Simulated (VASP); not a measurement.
Geometry relaxation of CdS (part 3 of 3)

The same run, continued: CdS (2 atoms in the cell); Kohn-Sham DFT of a periodic cell, PBE, VASP PAW PBE potentials, recommended, no spin polarisation (VASP 6.6.1); cutoff 200 eV, 10×10×10 k-mesh, Gaussian smearing of 0.02 eV. The structure derives from an entry of the Crystallography Open Database.

Geometry of the input (Å; fractional positions):
```
0.0000  2.9165  2.9165
2.9165  0.0000  2.9165
2.9165  2.9165  0.0000
Cd 0.0000  0.0000  0.0000
S  0.2500  0.2500  0.2500
```

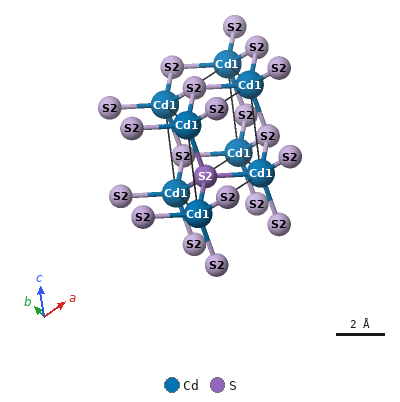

**Figure 1.** The geometry at step 4, counting from 0 (ball-and-stick view of the cell of the calculation, seen slightly off an axis; neighbours outside the cell are drawn fainter; atoms are numbered from 1 in the order of the input).

Parts of OUTCAR, continued:
```
--------------------------------------- Ionic step        5  -------------------------------------------

 number of electron      17.9999975 magnetization

------------------------ aborting loop because EDIFF is reached ----------------------------------------

  FORCE on cell =-STRESS in cart. coord.  units (eV):
  Direction    XX          YY          ZZ          XY          YZ          ZX
  --------------------------------------------------------------------------------------
  -------------------------------------------------------------------------------------
  Total       -0.0355748     -0.0355748     -0.0355748     -0.0000000     -0.0000000      0.0000000
  in kB       -1.3820710     -1.3820710     -1.3820710     -0.0000000     -0.0000000      0.0000000
  external PRESSURE =      -1.3820710 kB  Pullay stress =       0.0000000 kB

 VOLUME and BASIS-vectors are now :
 -----------------------------------------------------------------------------
  energy-cutoff  :      200.00
  volume of cell :       41.24
      direct lattice vectors                 reciprocal lattice vectors
     0.000000000  2.742190996  2.742190996    -0.182335950  0.182335950  0.182335950
     2.742190996 -0.000000000  2.742190996     0.182335950 -0.182335950  0.182335950
     2.742190996  2.742190996 -0.000000000     0.182335950  0.182335950 -0.182335950

 POSITION                                       TOTAL-FORCE (eV/Angst)
 -----------------------------------------------------------------------------------
      0.00000      0.00000      0.00000        -0.000000      0.000000      0.000000
      1.37110      1.37110      1.37110         0.000000     -0.000000     -0.000000
 -----------------------------------------------------------------------------------
    total drift:                               -0.000002     -0.000002     -0.000002

  FREE ENERGIE OF THE ION-ELECTRON SYSTEM (eV)
  ---------------------------------------------------
  free  energy   TOTEN  =        -6.7599209547 eV

  energy  without entropy=       -6.7599209547  energy(sigma->0) =       -6.75992095

--------------------------------------- Ionic step        6  -------------------------------------------

 number of electron      17.9999972 magnetization

------------------------ aborting loop because EDIFF is reached ----------------------------------------

  FORCE on cell =-STRESS in cart. coord.  units (eV):
  Direction    XX          YY          ZZ          XY          YZ          ZX
  --------------------------------------------------------------------------------------
  -------------------------------------------------------------------------------------
  Total        0.2239522      0.2239522      0.2239522     -0.0000000     -0.0000000     -0.0000000
  in kB        8.7337381      8.7337381      8.7337381     -0.0000000     -0.0000000     -0.0000000
  external PRESSURE =       8.7337381 kB  Pullay stress =       0.0000000 kB

 VOLUME and BASIS-vectors are now :
 -----------------------------------------------------------------------------
  energy-cutoff  :      200.00
  volume of cell :       41.08
      direct lattice vectors                 reciprocal lattice vectors
     0.000000000  2.738704810  2.738704810    -0.182568051  0.182568051  0.182568051
     2.738704810 -0.000000000  2.738704810     0.182568051 -0.182568051  0.182568051
     2.738704810  2.738704810 -0.000000000     0.182568051  0.182568051 -0.182568051

 POSITION                                       TOTAL-FORCE (eV/Angst)
 -----------------------------------------------------------------------------------
      5.47741      5.47741      5.47741         0.000000      0.000000      0.000000
      1.36935      1.36935      1.36935        -0.000000     -0.000000     -0.000000
 -----------------------------------------------------------------------------------
    total drift:                               -0.000002     -0.000002     -0.000002

  FREE ENERGIE OF THE ION-ELECTRON SYSTEM (eV)
  ---------------------------------------------------
  free  energy   TOTEN  =        -6.7595583264 eV

  energy  without entropy=       -6.7595583264  energy(sigma->0) =       -6.75955833

--------------------------------------- Ionic step        7  -------------------------------------------

 number of electron      17.9999985 magnetization

 E-fermi :   3.0742     XC(G=0):  -9.9945

 val. band max:        2.9954978016   @ k =   0.0000   0.0000   0.0000
 cond. band min:       4.5160222196   @ k =   0.0000   0.0000   0.0000
 fundamental gap:      1.5205244180
 Fermi energy:         3.0741787554

 k-point     1 :       0.0000    0.0000    0.0000
  band No.  band energies     occupation
      1     -10.6186      2.00000
      2      -5.7334      2.00000
      3      -5.7333      2.00000
      4      -5.7333      2.00000
      5      -5.0032      2.00000
      6      -5.0032      2.00000
      7       2.9955      2.00000
      8       2.9955      2.00000
      9       2.9955      2.00000
     10       4.5160      0.00000
     11       9.4800      0.00000
     12       9.4800      0.00000
     13       9.4800      0.00000

 k-point     2 :       0.1000    0.0000    0.0000
  band No.  band energies     occupation
      1     -10.5616      2.00000
      2      -5.7094      2.00000
      3      -5.7093      2.00000
      4      -5.6865      2.00000
      5      -4.9962      2.00000
      6      -4.9962      2.00000
      7       2.1761      2.00000
      8       2.8850      2.00000
      9       2.8850      2.00000
     10       5.1486      0.00000
     11       9.3336      0.00000
     12       9.6493      0.00000
     13       9.6493      0.00000

 k-point     3 :       0.2000    0.0000    0.0000
  band No.  band energies     occupation
      1     -10.4117      2.00000
      2      -5.6453      2.00000
      3      -5.6453      2.00000
      4      -5.5398      2.00000
      5      -4.9753      2.00000
      6      -4.9753      2.00000
      7       0.7792      2.00000
      8       2.6162      2.00000
      9       2.6162      2.00000
     10       5.9084      0.00000
     11       9.2986      0.00000
     12       9.9881      0.00000
     13       9.9881      0.00000

 k-point     4 :       0.3000    0.0000    0.0000
  band No.  band energies     occupation
      1     -10.2263      2.00000
      2      -5.5691      2.00000
      3      -5.5691      2.00000
      4      -5.2451      2.00000
      5      -4.9381      2.00000
      6      -4.9381      2.00000
      7      -0.6720      2.00000
      8       2.3046      2.00000
      9       2.3046      2.00000
     10       6.2317      0.00000
     11       9.8338      0.00000
     12      10.1392      0.00000
     13      10.1392      0.00000

 k-point     5 :       0.4000    0.0000    0.0000
  band No.  band energies     occupation
      1     -10.0777      2.00000
      2      -5.5422      2.00000
      3      -5.5422      2.00000
      4      -4.9193      2.00000
      5      -4.9193      2.00000
      6      -4.7619      2.00000
      7      -1.9527      2.00000
      8       2.0577      2.00000
      9       2.0577      2.00000
     10       6.2573      0.00000
     11      10.0708      0.00000
     12      10.0708      0.00000
     13      10.6221      0.00000

 [... the levels of 18 k-points are left out ...]

 k-point    24 :       0.4000    0.3000    0.0000
  band No.  band energies     occupation
      1      -9.9870      2.00000
      2      -5.4589      2.00000
      3      -5.3067      2.00000
      4      -5.2788      2.00000
      5      -4.8631      2.00000
      6      -4.7509      2.00000
      7      -0.8993      2.00000
      8       0.7709      2.00000
      9       0.9613      2.00000
     10       6.8333      0.00000
     11       7.8843      0.00000
     12      11.3802      0.00000
     13      12.5804      0.00000

 [... further k-points ...]

------------------------ aborting loop because EDIFF is reached ----------------------------------------

  FORCE on cell =-STRESS in cart. coord.  units (eV):
  Direction    XX          YY          ZZ          XY          YZ          ZX
  --------------------------------------------------------------------------------------
  -------------------------------------------------------------------------------------
  Total       -0.6923461     -0.6923461     -0.6923461     -0.0000000      0.0000000     -0.0000000
  in kB      -26.6388870    -26.6388870    -26.6388870     -0.0000000      0.0000000     -0.0000000
  external PRESSURE =     -26.6388870 kB  Pullay stress =       0.0000000 kB

 VOLUME and BASIS-vectors are now :
 -----------------------------------------------------------------------------
  energy-cutoff  :      200.00
  volume of cell :       41.64
      direct lattice vectors                 reciprocal lattice vectors
    -0.000000000  2.751033799  2.751033799    -0.181749857  0.181749857  0.181749857
     2.751033799 -0.000000000  2.751033799     0.181749857 -0.181749857  0.181749857
     2.751033799  2.751033799 -0.000000000     0.181749857  0.181749857 -0.181749857

 POSITION                                       TOTAL-FORCE (eV/Angst)
 -----------------------------------------------------------------------------------
      0.00000      0.00000      0.00000        -0.000000     -0.000000     -0.000000
      1.37552      1.37552      1.37552         0.000000      0.000000      0.000000
 -----------------------------------------------------------------------------------
    total drift:                               -0.000002     -0.000002     -0.000002

  FREE ENERGIE OF THE ION-ELECTRON SYSTEM (eV)
  ---------------------------------------------------
  free  energy   TOTEN  =        -6.7564120556 eV

  energy  without entropy=       -6.7564120556  energy(sigma->0) =       -6.75641206

--------------------------------------- Ionic step        8  -------------------------------------------

 number of electron      17.9999975 magnetization

 Free energy of the ion-electron system (eV)
  ---------------------------------------------------
  ext. energy  EPLUGINS =         0.00000000
  ---------------------------------------------------
  free energy    TOTEN  =        -6.75992965 eV

  energy without entropy =       -6.75992965  energy(sigma->0) =       -6.75992965

 E-fermi :   3.2667     XC(G=0): -10.0457

 val. band max:        3.1083527110   @ k =   0.0000   0.0000   0.0000
 cond. band min:       4.6467838694   @ k =   0.0000   0.0000   0.0000
 fundamental gap:      1.5384311584
 Fermi energy:         3.2667432311

 k-point     1 :       0.0000    0.0000    0.0000
  band No.  band energies     occupation
      1     -10.5914      2.00000
      2      -5.6728      2.00000
      3      -5.6728      2.00000
      4      -5.6728      2.00000
      5      -4.9222      2.00000
      6      -4.9222      2.00000
      7       3.1084      2.00000
      8       3.1084      2.00000
      9       3.1084      2.00000
     10       4.6468      0.00000
     11       9.5775      0.00000
     12       9.5775      0.00000
     13       9.5775      0.00000

 k-point     2 :       0.1000    0.0000    0.0000
  band No.  band energies     occupation
      1     -10.5333      2.00000
      2      -5.6484      2.00000
      3      -5.6484      2.00000
      4      -5.6268      2.00000
      5      -4.9158      2.00000
      6      -4.9158      2.00000
      7       2.2836      2.00000
      8       2.9955      2.00000
      9       2.9955      2.00000
     10       5.2792      0.00000
     11       9.4345      0.00000
     12       9.7490      0.00000
     13       9.7490      0.00000

 k-point     3 :       0.2000    0.0000    0.0000
  band No.  band energies     occupation
      1     -10.3802      2.00000
      2      -5.5838      2.00000
      3      -5.5838      2.00000
      4      -5.4804      2.00000
      5      -4.8962      2.00000
      6      -4.8962      2.00000
      7       0.8723      2.00000
      8       2.7212      2.00000
      9       2.7212      2.00000
     10       6.0374      0.00000
     11       9.4086      0.00000
     12      10.0917      0.00000
     13      10.0917      0.00000

 k-point     4 :       0.3000    0.0000    0.0000
  band No.  band energies     occupation
      1     -10.1908      2.00000
      2      -5.5075      2.00000
      3      -5.5075      2.00000
      4      -5.1821      2.00000
      5      -4.8597      2.00000
      6      -4.8597      2.00000
      7      -0.5976      2.00000
      8       2.4034      2.00000
      9       2.4034      2.00000
     10       6.3556      0.00000
     11       9.9563      0.00000
     12      10.2430      0.00000
     13      10.2430      0.00000

 k-point     5 :       0.4000    0.0000    0.0000
  band No.  band energies     occupation
      1     -10.0390      2.00000
      2      -5.4791      2.00000
      3      -5.4791      2.00000
      4      -4.8393      2.00000
      5      -4.8393      2.00000
      6      -4.6877      2.00000
      7      -1.9007      2.00000
      8       2.1520      2.00000
      9       2.1520      2.00000
     10       6.3777      0.00000
     11      10.1726      0.00000
     12      10.1726      0.00000
     13      10.7527      0.00000

 [... the levels of 18 k-points are left out ...]

 k-point    24 :       0.4000    0.3000    0.0000
  band No.  band energies     occupation
      1      -9.9462      2.00000
      2      -5.3987      2.00000
      3      -5.2383      2.00000
      4      -5.2103      2.00000
      5      -4.7808      2.00000
      6      -4.6721      2.00000
      7      -0.8204      2.00000
      8       0.8438      2.00000
      9       1.0363      2.00000
     10       6.9254      0.00000
     11       8.0039      0.00000
     12      11.5117      0.00000
     13      12.7097      0.00000

 [... further k-points ...]

------------------------ aborting loop because EDIFF is reached ----------------------------------------

  FORCE on cell =-STRESS in cart. coord.  units (eV):
  Direction    XX          YY          ZZ          XY          YZ          ZX
  --------------------------------------------------------------------------------------
  -------------------------------------------------------------------------------------
  Total       -0.0024446     -0.0024446     -0.0024446      0.0000000     -0.0000000     -0.0000000
  in kB       -0.0950210     -0.0950210     -0.0950210      0.0000000     -0.0000000     -0.0000000
  external PRESSURE =      -0.0950210 kB  Pullay stress =       0.0000000 kB

 VOLUME and BASIS-vectors are now :
 -----------------------------------------------------------------------------
  energy-cutoff  :      200.00
  volume of cell :       41.22
      direct lattice vectors                 reciprocal lattice vectors
    -0.000000000  2.741736562  2.741736562    -0.182366171  0.182366171  0.182366171
     2.741736562 -0.000000000  2.741736562     0.182366171 -0.182366171  0.182366171
     2.741736562  2.741736562 -0.000000000     0.182366171  0.182366171 -0.182366171

 POSITION                                       TOTAL-FORCE (eV/Angst)
 -----------------------------------------------------------------------------------
      5.48347      5.48347      5.48347         0.000000      0.000000      0.000000
      1.37087      1.37087      1.37087        -0.000000     -0.000000     -0.000000
 -----------------------------------------------------------------------------------
    total drift:                               -0.000002     -0.000002     -0.000002

  FREE ENERGIE OF THE ION-ELECTRON SYSTEM (eV)
  ---------------------------------------------------
  free  energy   TOTEN  =        -6.7599296523 eV

  energy  without entropy=       -6.7599296523  energy(sigma->0) =       -6.75992965

 reached required accuracy - stopping structural energy minimisation
```

CONTCAR:
```
CdS
   1.00000000000000
    -0.0000000000000000    2.7417365622339780    2.7417365622339780
     2.7417365622339780   -0.0000000000000000    2.7417365622339780
     2.7417365622339780    2.7417365622339780   -0.0000000000000000
  Cd              S
     1     1
Direct
     1.0000000000000000    1.0000000000000000    1.0000000000000000
     0.2500000000000000    0.2500000000000000    0.2500000000000000

  0.00000000E+00  0.00000000E+00  0.00000000E+00
  0.00000000E+00  0.00000000E+00  0.00000000E+00
```

Trajectory as extended XYZ (Å, eV, eV/Å), 8 frames, from step=0 to step=7:
```
2
Lattice="0.0000 2.9165 2.9165 2.9165 0.0000 2.9165 2.9165 2.9165 0.0000" Properties=species:S:1:pos:R:3:forces:R:3 step=0 energy=-5.44632
Cd    0.0000    0.0000    0.0000    0.0000   0.0000   0.0000
S     1.4583    1.4583    1.4583    0.0000   0.0000   0.0000
2
Lattice="0.0000 1.8502 1.8502 1.8502 -0.0000 1.8502 1.8502 1.8502 -0.0000" Properties=species:S:1:pos:R:3:forces:R:3 step=1 energy=54.75177
Cd    3.7003    3.7003    3.7003    0.0000   0.0000   0.0000
S     0.9251    0.9251    0.9251    0.0000   0.0000   0.0000
2
Lattice="0.0000 2.7710 2.7710 2.7710 -0.0000 2.7710 2.7710 2.7710 -0.0000" Properties=species:S:1:pos:R:3:forces:R:3 step=2 energy=-6.72483
Cd    0.0000    0.0000    0.0000    0.0000   0.0000   0.0000
S     1.3855    1.3855    1.3855    0.0000   0.0000   0.0000
2
Lattice="0.0000 2.7570 2.7570 2.7570 -0.0000 2.7570 2.7570 2.7570 -0.0000" Properties=species:S:1:pos:R:3:forces:R:3 step=3 energy=-6.75048
Cd    5.5139    5.5139    5.5139    0.0000   0.0000   0.0000
S     1.3785    1.3785    1.3785    0.0000   0.0000   0.0000
2
Lattice="0.0000 2.7422 2.7422 2.7422 -0.0000 2.7422 2.7422 2.7422 -0.0000" Properties=species:S:1:pos:R:3:forces:R:3 step=4 energy=-6.75992
Cd    0.0000    0.0000    0.0000    0.0000   0.0000   0.0000
S     1.3711    1.3711    1.3711    0.0000   0.0000   0.0000
2
Lattice="0.0000 2.7387 2.7387 2.7387 -0.0000 2.7387 2.7387 2.7387 -0.0000" Properties=species:S:1:pos:R:3:forces:R:3 step=5 energy=-6.75956
Cd    5.4774    5.4774    5.4774    0.0000   0.0000   0.0000
S     1.3694    1.3694    1.3694    0.0000   0.0000   0.0000
2
Lattice="-0.0000 2.7510 2.7510 2.7510 -0.0000 2.7510 2.7510 2.7510 -0.0000" Properties=species:S:1:pos:R:3:forces:R:3 step=6 energy=-6.75641
Cd    0.0000    0.0000    0.0000    0.0000   0.0000   0.0000
S     1.3755    1.3755    1.3755    0.0000   0.0000   0.0000
2
Lattice="-0.0000 2.7417 2.7417 2.7417 -0.0000 2.7417 2.7417 2.7417 -0.0000" Properties=species:S:1:pos:R:3:forces:R:3 step=7 energy=-6.75993
Cd    5.4835    5.4835    5.4835    0.0000   0.0000   0.0000
S     1.3709    1.3709    1.3709    0.0000   0.0000   0.0000
```

Results in brief:

| quantity | value |
| --- | --- |
| outcome | converged |
| space group (tolerance 0.01 Å) | F-43m (216) |
| electrons treated | 18 |
| free energy | −6.7599 eV |
| gap on the k-point mesh | 1.54 eV |
| pressure | −0.01 GPa |
| final volume | 41.22 Å³ |
| largest force (length of the vector) at the end | under 0.001 eV/Å |
| final cell | a = 3.877 Å, b = 3.877 Å, c = 3.877 Å, α = 60.00°, β = 60.00°, γ = 60.00° |
| wall time | 42 s |
| peak memory | 0.13 GiB |

Notes:

The volume changed by more than 5 % on the plane waves of the start, so the result carries a basis error; a second relaxation from the end is advised.

Hardware: one MPI rank of Intel Xeon Platinum 8488C (Sapphire Rapids). The host was shared with other jobs.

A second look at the settings:

A setting needs another look in the VASP run above. ENCUT = 200 eV lies below the default cutoff (ENMAX) of the Cd potential. An incomplete basis shows most in the stress, where it acts as a false pressure (Pulay stress), and so also in a relaxed cell. The usual choice for stresses is about 1.3 times the largest ENMAX.

So the calculation was run again with this line in the INCAR, all else as before:

```
ENCUT = 360
```

|  | first run | second run |
| --- | --- | --- |
| relaxed volume per atom (Å³) | 20.61 | 25.99 |
| relaxed length of the first cell vector (Å) | 3.877 | 4.189 |
| gap on the k mesh (eV) | 1.54 | 1.04 |

With the change the relaxed volume per atom grows by 5.38 Å³ (26 %) and the gap falls by 0.50 eV. As far as this setting goes, the second run's values are the better ones. The other settings and the input cell are as before, and weren't tested.

Both runs used VASP 6.6.1, the later one in a build with local bug fixes that don't change this comparison. The second took 64 s on one core of an Intel Xeon 6975P-C, on a shared host.

The run was launched with:

```sh
cat potpaw_PBE.64/Cd/POTCAR potpaw_PBE.64/S/POTCAR > POTCAR
mpirun -np 1 vasp_std > vasp.out
```
